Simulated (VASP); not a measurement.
The formation energies (Mg from its element, B from its element) computed for Mg11B25C24 (B_Mg).

Level of theory: point defect, PBEsol; plane waves and PAW, in VASP 6.6.1. Settings: cutoff 400, defect B Mg, element Mg, put B, supercell atoms 60, 2×2×2 k-mesh. Semilocal functionals make the gap too small, so transition levels near the band edges are uncertain.

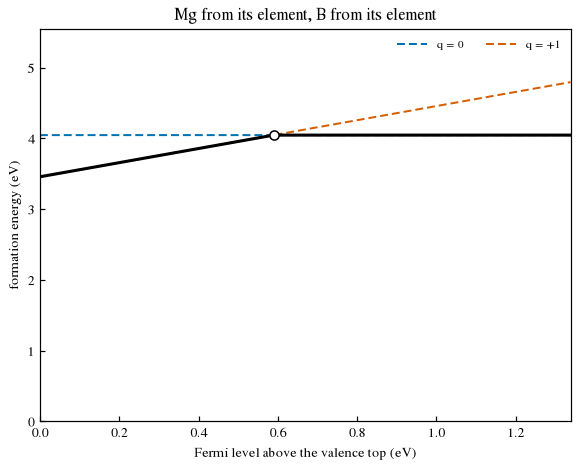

Formation energy against Fermi level; the thick line follows the lowest charge state and circles mark the transition levels.

Q: Describe the result.

Transition levels lie at 0.59 eV (+1/0) above the valence top. Each line rises with the Fermi level at the slope of its charge. Lines +1 and 0 cross where 3.46 + (1)x = 4.05 + (0)x, at x = 0.59 eV.

Formation energy by charge state (Mg from its element, B from its element; gap 1.34 eV):

| charge | at valence top (eV) | at conduction bottom (eV) | correction included (eV) |
| --- | --- | --- | --- |
| 0 | 4.05 | 4.05 | 0.00 |
| +1 | 3.46 | 4.80 | 0.13 |

Wall times in the study that this comes from, which may hold more runs than are used here (VASP), all on 4 MPI ranks of Intel Xeon 6975P-C (Granite Rapids), shared host:

| run | level | formula | atoms | charge | k-mesh | cutoff | wall time |
| --- | --- | --- | --- | --- | --- | --- | --- |
| cell relaxation | PBEsol | MgB2C2 | 10 | 0 | 4×2×6 | 520 eV | 6.4 s |
| DFPT phonons and dielectric response | PBEsol | MgB2C2 | 10 | 0 | 5×3×8 | 400 eV | 2.9 min |
| SCF | PBEsol | MgB2C2 | 60 | 0 | 2×2×2 | 400 eV | 34 s |
| cell relaxation | PBEsol | Mg | 2 | 0 | 10×10×5 | 400 eV | 2.8 s |
| cell relaxation | PBEsol | B | 12 | 0 | 7×7×7 | 400 eV | 19 s |
| relaxation of atoms | PBEsol, spin-polarised | Mg11B25C24 | 60 | 0 | 2×2×2 | 400 eV | 3.4 min |
| partial density | PBEsol, spin-polarised | Mg11B25C24 | 60 | 0 | 2×2×2 | 400 eV | 3 s |
| relaxation of atoms | PBEsol | Mg11B25C24 | 60 | +1 | 2×2×2 | 400 eV | 4.8 min |

Unfinished runs aren't counted, among them the first legs of relaxations that had to be continued: 13 min for Mg11B25C24 and 24 min for Mg11B25C24.

[Hosts, paths, dates, database ids (printed as entryN), source tags and the programs' standing remarks are cut or masked in the printed files.]

[Runs that stopped without an error message from VASP are left out.]

[In band tables of VASP the shares of atoms and orbitals are scaled to a sum of 1 inside the atoms' spheres.]
